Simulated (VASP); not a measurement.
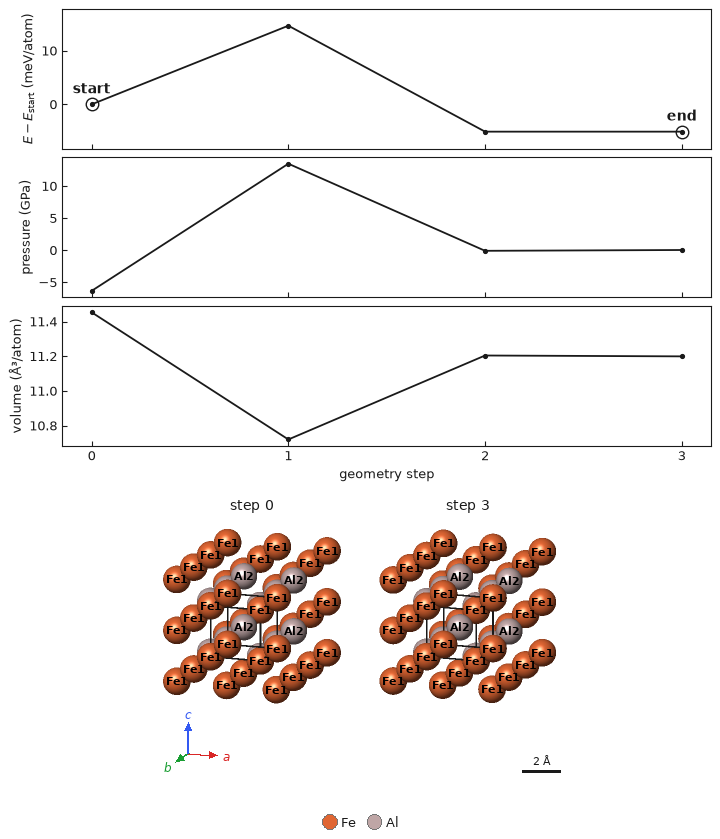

First and last geometry of a relaxation of a crystal of AlFe (a generated structure, set up in Pm-3m), with the history of the run. A spheres-only model of the cell of the calculation, repeated 2 × 3 × 2 with one cell outlined, seen from a free direction.

The run lets cell and atoms move.

Method: Kohn-Sham DFT of a periodic cell, PBE, VASP PAW PBE potentials, recommended (VASP 6.6.1).

Input file:
```
SYSTEM = AlFe
PREC     = Accurate       ! precision mode
ENCUT    = 230            ! plane-wave cutoff, eV
EDIFF    = 1E-6           ! SCF threshold, eV
ISMEAR   = 1              ! smearing method
SIGMA    = 0.1            ! smearing width, eV
LREAL    = .FALSE.        ! projectors in reciprocal space
LASPH    = .TRUE.         ! aspherical terms in the spheres
NELM     = 120            ! most SCF steps
ALGO     = Normal         ! electronic algorithm
ISIF     = 3              ! what is computed and relaxed
LWAVE    = .FALSE.        ! write WAVECAR
LCHARG   = .FALSE.        ! write CHGCAR
GGA      = PE             ! functional
IBRION   = 2              ! ionic algorithm
NSW      = 60             ! ionic steps
EDIFFG   = -0.005         ! ionic threshold
```

Command:
```bash
cat potpaw_PBE.64/Fe/POTCAR potpaw_PBE.64/Al/POTCAR > POTCAR
mpirun -np 1 vasp_std > vasp.out
```

Read the history and describe the run.

Answer. It converged. The atoms keep their places relative to the cell (all moves are under 0.005 Å). Cell: a = b = c 2.840 → 2.819 Å (−0.7 %). Volume −2.2 %. Near-neighbour distances that change, for instance: Fe1–Al2 2.460 → 2.441 Å. The space group stays Pm-3m (No. 221). Over 3 geometry steps the energy falls by 5.1 meV per atom. All forces vanish by symmetry, so only the cell relaxes. The pressure goes from −6.32 to 0.04 GPa. At step 1 the optimiser overshot: the energy rose above the start, and later steps came back.

Limits of the set-up: an element that often carries a moment was run without spin polarisation.

Timing: the PBE cell relaxation behind this (2 atoms in its input) needed 6.3 s on one MPI rank of Intel Xeon 6975P-C (Granite Rapids). The host was shared with other jobs.

A closer look at the VASP input:

There is a fault in the input of the VASP run above. ENCUT = 230 eV lies below the default cutoff (ENMAX) of the Fe potential. An incomplete basis shows most in the stress, where it acts as a false pressure (Pulay stress), and so also in a relaxed cell. The usual choice for stresses is about 1.3 times the largest ENMAX.

So the calculation was run again with this line in the INCAR, all else as before:

```
ENCUT = 360
```

|  | first run | second run |
| --- | --- | --- |
| relaxed volume per atom (Å³) | 11.20 | 11.78 |
| relaxed length of the first cell vector (Å) | 2.819 | 2.867 |

With the change the relaxed volume per atom grows by 0.58 Å³ (5.2 %). As far as this setting goes, the second run's values are the better ones. The other settings and the input cell are as before, and weren't tested.

Both runs used VASP 6.6.1, the later one in a build with local bug fixes that don't change this comparison. The second took 14 s on one core of an Intel Xeon 6975P-C, on a shared host.
